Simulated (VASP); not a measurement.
**Ga4AsP3: geometry relaxation (part 2 of 9)**

Continued. System: Ga4AsP3 (Cm, 8 atoms in the cell). Method: Kohn-Sham DFT of a periodic cell, PBEsol, VASP PAW PBE potentials, recommended, no spin polarisation (VASP 6.6.1); cutoff 200 eV, 7×7×4 k-mesh, Gaussian smearing of 0.02 eV. 

Geometry of the input (Å; fractional positions):
```
-2.7631  2.7631  0.0000
-2.7631  -5.5263  2.7631
2.7631  2.7631  5.5263
Ga 0.0000  0.0000  0.0000
Ga 0.7500  0.5000  0.2500
Ga 0.5000  0.0000  0.5000
Ga 0.2500  0.5000  0.7500
As 0.5625  0.1250  0.1875
P  0.3125  0.6250  0.4375
P  0.0625  0.1250  0.6875
P  0.8125  0.6250  0.9375
```

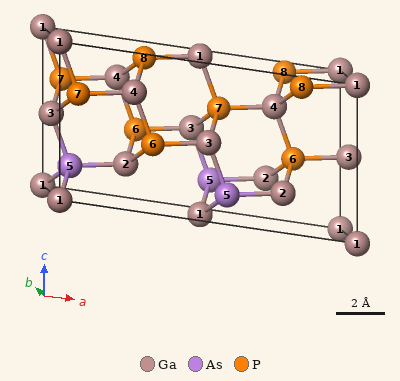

The structure as given in the input (ball-and-stick view of the cell 2 times as large as that of the calculation, set on its symmetry axes, seen slightly off an axis; atoms are numbered from 1 in the order of the input).

OSZICAR, continued
```
RMM:  11     0.236988004320E+04   -0.59147E+02   -0.46395E+02  9476   0.275E+02    0.422E+01
RMM:  12     0.233834074494E+04   -0.31539E+02   -0.41992E+02  9476   0.261E+02    0.367E+01
RMM:  13     0.230664189143E+04   -0.31699E+02   -0.38089E+02  9478   0.249E+02    0.373E+01
RMM:  14     0.227480314286E+04   -0.31839E+02   -0.33306E+02  9476   0.241E+02    0.402E+01
RMM:  15     0.224417990070E+04   -0.30623E+02   -0.30720E+02  9476   0.236E+02    0.436E+01
RMM:  16     0.221427968261E+04   -0.29900E+02   -0.29539E+02  9476   0.230E+02    0.466E+01
RMM:  17     0.218353519970E+04   -0.30744E+02   -0.28692E+02  9476   0.226E+02    0.502E+01
RMM:  18     0.215497990569E+04   -0.28555E+02   -0.26539E+02  9476   0.221E+02    0.535E+01
RMM:  19     0.212659158408E+04   -0.28388E+02   -0.25896E+02  9476   0.218E+02    0.566E+01
RMM:  20     0.210430504734E+04   -0.22287E+02   -0.24556E+02  9476   0.212E+02    0.582E+01
RMM:  21     0.206652377108E+04   -0.37781E+02   -0.27503E+02  9476   0.211E+02    0.637E+01
RMM:  22     0.204247499605E+04   -0.24049E+02   -0.25470E+02  9476   0.205E+02    0.659E+01
RMM:  23     0.201622247151E+04   -0.26253E+02   -0.25040E+02  9474   0.200E+02    0.683E+01
RMM:  24     0.199812761597E+04   -0.18095E+02   -0.22076E+02  9474   0.194E+02    0.691E+01
RMM:  25     0.197364837774E+04   -0.24479E+02   -0.21522E+02  9474   0.190E+02    0.729E+01
RMM:  26     0.195886990917E+04   -0.14778E+02   -0.19813E+02  9476   0.183E+02    0.724E+01
RMM:  27     0.193133532225E+04   -0.27535E+02   -0.21600E+02  9474   0.180E+02    0.740E+01
RMM:  28     0.191368603028E+04   -0.17649E+02   -0.19596E+02  9474   0.175E+02    0.750E+01
RMM:  29     0.189694981612E+04   -0.16736E+02   -0.19020E+02  9474   0.171E+02    0.762E+01
RMM:  30     0.187774225286E+04   -0.19208E+02   -0.18709E+02  9474   0.166E+02    0.782E+01
RMM:  31     0.185872262933E+04   -0.19020E+02   -0.18087E+02  9474   0.162E+02    0.801E+01
RMM:  32     0.184104829955E+04   -0.17674E+02   -0.17055E+02  9474   0.158E+02    0.817E+01
RMM:  33     0.182519806179E+04   -0.15850E+02   -0.15225E+02  9474   0.155E+02    0.830E+01
RMM:  34     0.181070532122E+04   -0.14493E+02   -0.13505E+02  9474   0.152E+02    0.843E+01
RMM:  35     0.179722312732E+04   -0.13482E+02   -0.12427E+02  9474   0.149E+02    0.855E+01
RMM:  36     0.178550947593E+04   -0.11714E+02   -0.11398E+02  9474   0.145E+02    0.864E+01
RMM:  37     0.177405070132E+04   -0.11459E+02   -0.11172E+02  9474   0.142E+02    0.873E+01
RMM:  38     0.176437928514E+04   -0.96714E+01   -0.10593E+02  9476   0.139E+02    0.880E+01
RMM:  39     0.175400768490E+04   -0.10372E+02   -0.10489E+02  9474   0.136E+02    0.889E+01
RMM:  40     0.174286735011E+04   -0.11140E+02   -0.10694E+02  9474   0.134E+02    0.899E+01
RMM:  41     0.173193549256E+04   -0.10932E+02   -0.10882E+02  9474   0.131E+02    0.908E+01
RMM:  42     0.172181723392E+04   -0.10118E+02   -0.10660E+02  9474   0.129E+02    0.915E+01
RMM:  43     0.170824536971E+04   -0.13572E+02   -0.10632E+02  9474   0.127E+02    0.930E+01
RMM:  44     0.169635219937E+04   -0.11893E+02   -0.10817E+02  9474   0.125E+02    0.941E+01
RMM:  45     0.168662073174E+04   -0.97315E+01   -0.10253E+02  9474   0.123E+02    0.947E+01
RMM:  46     0.167830269665E+04   -0.83180E+01   -0.86984E+01  9474   0.121E+02    0.953E+01
RMM:  47     0.163407740334E+04   -0.44225E+02   -0.94185E+01  9437   0.127E+02    0.104E+02
RMM:  48     0.162847651802E+04   -0.56009E+01   -0.79829E+01  9474   0.124E+02    0.104E+02
RMM:  49     0.162317584204E+04   -0.53007E+01   -0.68065E+01  9474   0.122E+02    0.104E+02
RMM:  50     0.161328981446E+04   -0.98860E+01   -0.63587E+01  9474   0.121E+02    0.105E+02
RMM:  51     0.160692522885E+04   -0.63646E+01   -0.61558E+01  9476   0.119E+02    0.106E+02
RMM:  52     0.164564949380E+04    0.38724E+02   -0.42617E+01  9425   0.112E+02    0.918E+01
RMM:  53     0.165179745558E+04    0.61480E+01   -0.64433E+01  9457   0.108E+02    0.909E+01
RMM:  54     0.165135742031E+04   -0.44004E+00   -0.45366E+01  9471   0.106E+02    0.921E+01
RMM:  55     0.166289614719E+04    0.11539E+02   -0.46174E+01  9455   0.103E+02    0.896E+01
RMM:  56     0.166706589326E+04    0.41697E+01   -0.34382E+01  9474   0.100E+02    0.882E+01
RMM:  57     0.171229072083E+04    0.45225E+02   -0.40309E+01  9474   0.102E+02    0.761E+01
RMM:  58     0.171733748987E+04    0.50468E+01   -0.27966E+01  9474   0.997E+01    0.754E+01
RMM:  59     0.171316077090E+04   -0.41767E+01   -0.37126E+01  9474   0.968E+01    0.756E+01
RMM:  60     0.171358124749E+04    0.42048E+00   -0.27939E+01  9474   0.952E+01
   4 F= 0.17135812E+04 E0= 0.17135813E+04  d E =0.175054E+04
       N       E                     dE             d eps       ncg     rms          rms(c)
DAV:   1    -0.277361440693E+04   -0.44868E+04   -0.42269E+04  9783   0.151E+03    0.180E+02
RMM:   2    -0.469445235514E+03    0.23042E+04   -0.13422E+03  8330   0.246E+02    0.101E+02
RMM:   3     0.507458088393E+03    0.97690E+03   -0.96418E+00  9486   0.375E+02    0.676E+01
RMM:   4     0.579988523607E+03    0.72530E+02    0.14083E+02  9173   0.318E+02    0.362E+01
RMM:   5     0.592813144877E+03    0.12825E+02    0.18478E+01  9126   0.270E+02    0.197E+01
RMM:   6     0.589216506720E+03   -0.35966E+01   -0.13491E+02  8971   0.267E+02    0.155E+01
RMM:   7     0.578103179226E+03   -0.11113E+02   -0.22541E+02  8970   0.246E+02    0.120E+01
RMM:   8     0.543811605167E+03   -0.34292E+02   -0.43191E+02  8787   0.256E+02    0.958E+00
RMM:   9     0.526922401859E+03   -0.16889E+02   -0.24894E+02  9015   0.217E+02    0.747E+00
RMM:  10     0.508040662233E+03   -0.18882E+02   -0.20419E+02  9420   0.200E+02    0.112E+01
RMM:  11     0.477515258814E+03   -0.30525E+02   -0.30482E+02  9112   0.197E+02    0.140E+01
RMM:  12     0.456540680434E+03   -0.20975E+02   -0.33317E+02  8915   0.174E+02    0.131E+01
RMM:  13     0.432945765403E+03   -0.23595E+02   -0.25195E+02  9182   0.159E+02    0.158E+01
RMM:  14     0.412714133674E+03   -0.20232E+02   -0.22625E+02  9158   0.150E+02    0.176E+01
RMM:  15     0.394884671967E+03   -0.17829E+02   -0.18158E+02  9413   0.142E+02    0.198E+01
RMM:  16     0.377770221251E+03   -0.17114E+02   -0.16067E+02  9170   0.137E+02    0.220E+01
RMM:  17     0.364330475359E+03   -0.13440E+02   -0.15077E+02  9189   0.130E+02    0.236E+01
RMM:  18     0.352027444692E+03   -0.12303E+02   -0.14086E+02  9247   0.124E+02    0.248E+01
RMM:  19     0.340628250649E+03   -0.11399E+02   -0.12181E+02  9436   0.119E+02    0.262E+01
RMM:  20     0.332707603913E+03   -0.79206E+01   -0.13980E+02  8938   0.114E+02    0.262E+01
RMM:  21     0.324136634756E+03   -0.85710E+01   -0.10598E+02  9167   0.108E+02    0.270E+01
RMM:  22     0.315505083334E+03   -0.86316E+01   -0.10168E+02  9194   0.104E+02    0.278E+01
RMM:  23     0.308191644116E+03   -0.73134E+01   -0.87610E+01  9192   0.101E+02    0.286E+01
RMM:  24     0.301288996901E+03   -0.69026E+01   -0.80849E+01  9248   0.974E+01    0.292E+01
RMM:  25     0.295204344506E+03   -0.60847E+01   -0.67994E+01  9401   0.944E+01    0.300E+01
RMM:  26     0.289294118030E+03   -0.59102E+01   -0.66441E+01  9342   0.919E+01    0.307E+01
RMM:  27     0.282528033745E+03   -0.67661E+01   -0.49237E+01  8915   0.902E+01    0.319E+01
RMM:  28     0.277113496527E+03   -0.54145E+01   -0.59175E+01  9150   0.880E+01    0.328E+01
RMM:  29     0.273427033466E+03   -0.36865E+01   -0.50966E+01  9003   0.857E+01    0.334E+01
RMM:  30     0.268533857291E+03   -0.48932E+01   -0.46619E+01  8998   0.841E+01    0.343E+01
RMM:  31     0.264069556008E+03   -0.44643E+01   -0.41497E+01  9087   0.824E+01    0.354E+01
RMM:  32     0.260049490464E+03   -0.40201E+01   -0.46800E+01  9197   0.806E+01    0.362E+01
RMM:  33     0.257857595050E+03   -0.21919E+01   -0.39012E+01  9164   0.787E+01    0.368E+01
RMM:  34     0.254612347172E+03   -0.32452E+01   -0.37444E+01  9201   0.770E+01    0.376E+01
RMM:  35     0.252476024427E+03   -0.21363E+01   -0.38623E+01  9058   0.754E+01    0.382E+01
RMM:  36     0.249228155552E+03   -0.32479E+01   -0.33957E+01  9067   0.739E+01    0.390E+01
RMM:  37     0.244565488833E+03   -0.46627E+01   -0.25796E+01  9056   0.732E+01    0.403E+01
RMM:  38     0.241612535918E+03   -0.29530E+01   -0.34538E+01  9234   0.716E+01    0.412E+01
RMM:  39     0.239282369390E+03   -0.23302E+01   -0.25054E+01  9286   0.704E+01    0.421E+01
RMM:  40     0.236572556429E+03   -0.27098E+01   -0.29339E+01  9163   0.693E+01    0.430E+01
RMM:  41     0.234312596022E+03   -0.22600E+01   -0.20167E+01  9122   0.682E+01    0.438E+01
RMM:  42     0.231728037542E+03   -0.25846E+01   -0.26582E+01  9075   0.673E+01    0.446E+01
RMM:  43     0.230117752275E+03   -0.16103E+01   -0.18604E+01  9133   0.661E+01    0.453E+01
RMM:  44     0.227783514515E+03   -0.23342E+01   -0.23323E+01  9144   0.653E+01    0.461E+01
RMM:  45     0.225825750491E+03   -0.19578E+01   -0.18592E+01  9093   0.643E+01    0.469E+01
RMM:  46     0.222191010456E+03   -0.36347E+01   -0.20006E+01  8985   0.641E+01    0.480E+01
RMM:  47     0.204382379111E+03   -0.17809E+02   -0.20916E+01  9044   0.739E+01    0.523E+01
RMM:  48     0.200394189737E+03   -0.39882E+01   -0.35877E+01  9206   0.670E+01    0.547E+01
RMM:  49     0.199897855282E+03   -0.49633E+00   -0.18309E+01  9228   0.648E+01    0.562E+01
RMM:  50     0.197707886028E+03   -0.21900E+01   -0.23843E+01  9441   0.638E+01    0.575E+01
RMM:  51     0.196241256729E+03   -0.14666E+01   -0.14166E+01  9220   0.629E+01    0.588E+01
RMM:  52     0.241299589081E+03    0.45058E+02   -0.57234E+01  9374   0.887E+01    0.517E+01
RMM:  53     0.232173660745E+03   -0.91259E+01   -0.15908E+01  9139   0.606E+01    0.530E+01
RMM:  54     0.227070350907E+03   -0.51033E+01   -0.14673E+01  9204   0.573E+01    0.538E+01
RMM:  55     0.232577359362E+03    0.55070E+01   -0.22521E+01  9086   0.582E+01    0.523E+01
RMM:  56     0.229476315881E+03   -0.31010E+01   -0.12867E+00  9168   0.553E+01    0.527E+01
RMM:  57     0.178295650053E+03   -0.51181E+02   -0.64586E+01  9482   0.852E+01    0.639E+01
RMM:  58     0.184338470763E+03    0.60428E+01   -0.25602E+01  9244   0.609E+01    0.657E+01
RMM:  59     0.192699389243E+03    0.83609E+01   -0.16850E+01  9209   0.567E+01    0.662E+01
RMM:  60     0.215487726656E+03    0.22788E+02   -0.18989E+01  9242   0.609E+01
   5 F= 0.21548773E+03 E0= 0.21548782E+03  d E =0.252447E+03
       N       E                     dE             d eps       ncg     rms          rms(c)
DAV:   1    -0.308151859638E+03   -0.50085E+03   -0.51343E+03  8697   0.263E+02    0.986E+01
RMM:   2     0.232585903869E+03    0.54074E+03    0.13972E-02  8681   0.493E+02    0.298E+01
RMM:   3     0.288332859879E+03    0.55747E+02   -0.41085E+02  9256   0.218E+02    0.155E+01
RMM:   4     0.297541182536E+03    0.92083E+01   -0.23557E+02  9296   0.199E+02    0.533E+00
RMM:   5     0.290566113857E+03   -0.69751E+01   -0.12932E+02  9450   0.182E+02    0.641E+00
RMM:   6     0.274386278595E+03   -0.16180E+02   -0.18848E+02  9480   0.161E+02    0.703E+00
RMM:   7     0.256974043592E+03   -0.17412E+02   -0.19418E+02  9484   0.147E+02    0.859E+00
RMM:   8     0.243783679228E+03   -0.13190E+02   -0.12113E+02  9484   0.144E+02    0.951E+00
RMM:   9     0.230223992200E+03   -0.13560E+02   -0.87493E+01  9424   0.144E+02    0.155E+01
RMM:  10     0.223592372951E+03   -0.66316E+01   -0.20265E+02  9249   0.127E+02    0.839E+00
RMM:  11     0.209026534844E+03   -0.14566E+02   -0.14554E+02  9381   0.115E+02    0.101E+01
RMM:  12     0.198171445253E+03   -0.10855E+02   -0.12909E+02  9395   0.107E+02    0.106E+01
RMM:  13     0.187371854266E+03   -0.10800E+02   -0.11085E+02  9463   0.103E+02    0.119E+01
RMM:  14     0.179096335005E+03   -0.82755E+01   -0.95392E+01  9378   0.983E+01    0.124E+01
RMM:  15     0.175193520888E+03   -0.39028E+01   -0.11271E+02  9321   0.913E+01    0.111E+01
RMM:  16     0.170927425063E+03   -0.42661E+01   -0.10060E+02  9418   0.855E+01    0.105E+01
RMM:  17     0.163707849771E+03   -0.72196E+01   -0.76822E+01  9484   0.809E+01    0.113E+01
RMM:  18     0.157167319986E+03   -0.65405E+01   -0.60725E+01  9484   0.784E+01    0.121E+01
RMM:  19     0.151726641778E+03   -0.54407E+01   -0.54899E+01  9482   0.762E+01    0.128E+01
RMM:  20     0.145887219248E+03   -0.58394E+01   -0.46611E+01  9375   0.751E+01    0.137E+01
RMM:  21     0.141873825753E+03   -0.40134E+01   -0.45381E+01  9384   0.734E+01    0.142E+01
RMM:  22     0.138115584957E+03   -0.37582E+01   -0.41207E+01  9478   0.717E+01    0.147E+01
RMM:  23     0.134951150038E+03   -0.31644E+01   -0.39720E+01  9433   0.702E+01    0.152E+01
RMM:  24     0.130179919483E+03   -0.47712E+01   -0.34822E+01  9385   0.696E+01    0.158E+01
RMM:  25     0.126702407377E+03   -0.34775E+01   -0.33342E+01  9388   0.688E+01    0.163E+01
RMM:  26     0.124210232015E+03   -0.24922E+01   -0.31152E+01  9364   0.675E+01    0.167E+01
RMM:  27     0.120845952281E+03   -0.33643E+01   -0.29610E+01  9375   0.669E+01    0.171E+01
RMM:  28     0.118462013220E+03   -0.23839E+01   -0.27440E+01  9438   0.659E+01    0.175E+01
RMM:  29     0.116702863534E+03   -0.17591E+01   -0.27088E+01  9350   0.648E+01    0.179E+01
RMM:  30     0.114068534223E+03   -0.26343E+01   -0.25421E+01  9346   0.641E+01    0.184E+01
RMM:  31     0.111781681539E+03   -0.22869E+01   -0.24780E+01  9352   0.632E+01    0.188E+01
RMM:  32     0.109294286141E+03   -0.24874E+01   -0.23566E+01  9354   0.625E+01    0.192E+01
RMM:  33     0.107105219350E+03   -0.21891E+01   -0.22626E+01  9381   0.618E+01    0.196E+01
RMM:  34     0.105170813831E+03   -0.19344E+01   -0.22073E+01  9383   0.610E+01    0.200E+01
RMM:  35     0.102665851099E+03   -0.25050E+01   -0.21009E+01  9387   0.604E+01    0.205E+01
RMM:  36     0.100332628733E+03   -0.23332E+01   -0.20644E+01  9412   0.599E+01    0.209E+01
RMM:  37     0.984421681252E+02   -0.18905E+01   -0.19975E+01  9452   0.591E+01    0.212E+01
RMM:  38     0.968390373937E+02   -0.16031E+01   -0.19878E+01  9363   0.584E+01    0.216E+01
RMM:  39     0.952361649034E+02   -0.16029E+01   -0.19939E+01  9279   0.576E+01    0.220E+01
RMM:  40     0.936180529333E+02   -0.16181E+01   -0.19209E+01  9217   0.569E+01    0.223E+01
RMM:  41     0.917467672656E+02   -0.18713E+01   -0.18412E+01  9406   0.562E+01    0.226E+01
RMM:  42     0.904982534268E+02   -0.12485E+01   -0.17959E+01  9386   0.555E+01    0.229E+01
RMM:  43     0.891509552678E+02   -0.13473E+01   -0.17225E+01  9270   0.547E+01    0.233E+01
RMM:  44     0.876739588571E+02   -0.14770E+01   -0.16668E+01  9211   0.541E+01    0.236E+01
RMM:  45     0.863385127068E+02   -0.13354E+01   -0.16226E+01  9103   0.534E+01    0.239E+01
RMM:  46     0.849266194657E+02   -0.14119E+01   -0.15622E+01  9239   0.528E+01    0.243E+01
RMM:  47     0.758565981734E+02   -0.90700E+01   -0.20201E+01  9359   0.549E+01    0.251E+01
RMM:  48     0.747294079768E+02   -0.11272E+01   -0.15283E+01  9433   0.537E+01    0.255E+01
RMM:  49     0.732114911115E+02   -0.15179E+01   -0.15763E+01  9478   0.531E+01    0.259E+01
RMM:  50     0.740024607428E+02    0.79097E+00   -0.14671E+01  9263   0.522E+01    0.261E+01
RMM:  51     0.768969733838E+02    0.28945E+01   -0.16391E+01  9304   0.512E+01    0.260E+01
RMM:  52     0.761935299731E+02   -0.70344E+00   -0.14320E+01  9355   0.504E+01    0.265E+01
RMM:  53     0.747984249698E+02   -0.13951E+01   -0.13681E+01  9454   0.498E+01    0.269E+01
RMM:  54     0.743069680692E+02   -0.49146E+00   -0.13140E+01  9433   0.492E+01    0.271E+01
RMM:  55     0.739141112236E+02   -0.39286E+00   -0.13032E+01  9456   0.486E+01    0.274E+01
RMM:  56     0.764971868769E+02    0.25831E+01   -0.13229E+01  9387   0.477E+01    0.273E+01
RMM:  57     0.573676994277E+02   -0.19129E+02   -0.23547E+01  9482   0.538E+01    0.302E+01
RMM:  58     0.626618331765E+02    0.52941E+01   -0.12411E+01  9373   0.500E+01    0.301E+01
RMM:  59     0.701819572164E+02    0.75201E+01   -0.15835E+01  9365   0.480E+01    0.298E+01
RMM:  60     0.700509840674E+02   -0.13097E+00   -0.10969E+01  9431   0.468E+01
   6 F= 0.70050984E+02 E0= 0.70050984E+02  d E =0.107010E+03
       N       E                     dE             d eps       ncg     rms          rms(c)
DAV:   1    -0.293857105461E+03   -0.36404E+03   -0.36428E+03  9007   0.560E+01    0.610E+01
RMM:   2     0.432747899011E+02    0.33713E+03   -0.97566E+02  7199   0.145E+02    0.250E+01
RMM:   3     0.418624699375E+02   -0.14123E+01   -0.50428E+02  8345   0.109E+02    0.114E+01
RMM:   4     0.177993346084E+02   -0.24063E+02   -0.27626E+02  8606   0.685E+01    0.158E+01
RMM:   5     0.450087589498E+01   -0.13298E+02   -0.15345E+02  8577   0.454E+01    0.165E+01
RMM:   6     0.562095858437E+00   -0.39388E+01   -0.99286E+01  6784   0.341E+01    0.139E+01
RMM:   7    -0.626745433053E+01   -0.68296E+01   -0.94153E+01  6607   0.274E+01    0.981E+00
RMM:   8    -0.206112964786E+02   -0.14344E+02   -0.68761E+01  6807   0.259E+01    0.124E+01
RMM:   9    -0.121687340764E+02    0.84426E+01   -0.51848E+01  6654   0.238E+01    0.736E+00
RMM:  10    -0.150524257919E+02   -0.28837E+01   -0.55086E+01  6817   0.209E+01    0.303E+00
RMM:  11    -0.177435313948E+02   -0.26911E+01   -0.29473E+01  7951   0.137E+01    0.377E+00
RMM:  12    -0.189574178702E+02   -0.12139E+01   -0.17975E+01  6667   0.918E+00    0.393E+00
RMM:  13    -0.215263083053E+02   -0.25689E+01   -0.16935E+01  6713   0.838E+00    0.512E+00
RMM:  14    -0.190714026757E+02    0.24549E+01   -0.25087E+01  7274   0.139E+01    0.995E-01
RMM:  15    -0.203845298070E+02   -0.13131E+01   -0.13717E+01  7809   0.725E+00    0.129E+00
RMM:  16    -0.211646327779E+02   -0.78010E+00   -0.74954E+00  6725   0.447E+00    0.166E+00
RMM:  17    -0.218506443604E+02   -0.68601E+00   -0.56493E+00  6687   0.436E+00    0.169E+00
RMM:  18    -0.228782283385E+02   -0.10276E+01   -0.62206E+00  6960   0.488E+00    0.256E+00
RMM:  19    -0.230497637634E+02   -0.17154E+00   -0.48650E+00  6651   0.380E+00    0.233E+00
RMM:  20    -0.233805645249E+02   -0.33080E+00   -0.45043E+00  6362   0.274E+00    0.228E+00
RMM:  21    -0.237742201965E+02   -0.39366E+00   -0.37511E+00  7436   0.226E+00    0.241E+00
RMM:  22    -0.240220199440E+02   -0.24780E+00   -0.32925E+00  6581   0.212E+00    0.240E+00
RMM:  23    -0.239647420413E+02    0.57278E-01   -0.33875E+00  8259   0.293E+00    0.186E+00
RMM:  24    -0.241165527689E+02   -0.15181E+00   -0.31294E+00  7750   0.235E+00    0.148E+00
RMM:  25    -0.243272430417E+02   -0.21069E+00   -0.23998E+00  7850   0.178E+00    0.137E+00
RMM:  26    -0.244958978007E+02   -0.16865E+00   -0.21171E+00  6792   0.157E+00    0.128E+00
RMM:  27    -0.246508296545E+02   -0.15493E+00   -0.19004E+00  6857   0.143E+00    0.116E+00
RMM:  28    -0.247631174801E+02   -0.11229E+00   -0.15535E+00  7164   0.140E+00    0.101E+00
RMM:  29    -0.248448631145E+02   -0.81746E-01   -0.14222E+00  8147   0.154E+00    0.755E-01
RMM:  30    -0.249440324289E+02   -0.99169E-01   -0.14289E+00  8182   0.151E+00    0.480E-01
RMM:  31    -0.250757599698E+02   -0.13173E+00   -0.15277E+00  7828   0.140E+00    0.269E-01
RMM:  32    -0.252282029490E+02   -0.15244E+00   -0.15680E+00  7758   0.117E+00    0.214E-01
RMM:  33    -0.253701911360E+02   -0.14199E+00   -0.14198E+00  7638   0.966E-01    0.271E-01
```

(Continued in part 3 of 9.)

The PBEsol cell relaxation behind this (8 atoms in its input) took 28 min of wall time on 2 MPI ranks of Intel Xeon Platinum 8488C (Sapphire Rapids). Command: `mpirun -np 2 vasp_std > vasp.out`. The host was shared with other jobs, which can slow a run.

Checking the settings:

A setting needs another look in the VASP run above. ENCUT = 200 eV lies below the default cutoff (ENMAX) of the Ga_d potential. An incomplete basis shows most in the stress, where it acts as a false pressure (Pulay stress), and so also in a relaxed cell. The usual choice for stresses is about 1.3 times the largest ENMAX.

So the calculation was run again with this line in the INCAR, and nothing else changed:

```
ENCUT = 380
```

|  | first run | second run |
| --- | --- | --- |
| relaxed volume per atom (Å³) | 18.05 | 20.66 |
| relaxed length of the first cell vector (Å) | 3.711 | 3.881 |
| relaxed length of the second cell vector (Å) | 6.426 | 6.721 |
| relaxed length of the third cell vector (Å) | 6.424 | 6.720 |
| gap on the k mesh (eV) | 1.12 | 1.33 |

With the change the relaxed volume per atom grows by 2.61 Å³ (14 %) and the gap rises by 0.21 eV. As far as this setting goes, the second run's values are the better ones. The other settings and the input cell are as before, and weren't tested.

Both runs used VASP 6.6.1, the later one in a build with local bug fixes that don't change this comparison. The second took 84 min on one core of an Intel Xeon Platinum 8375C, on a shared host.
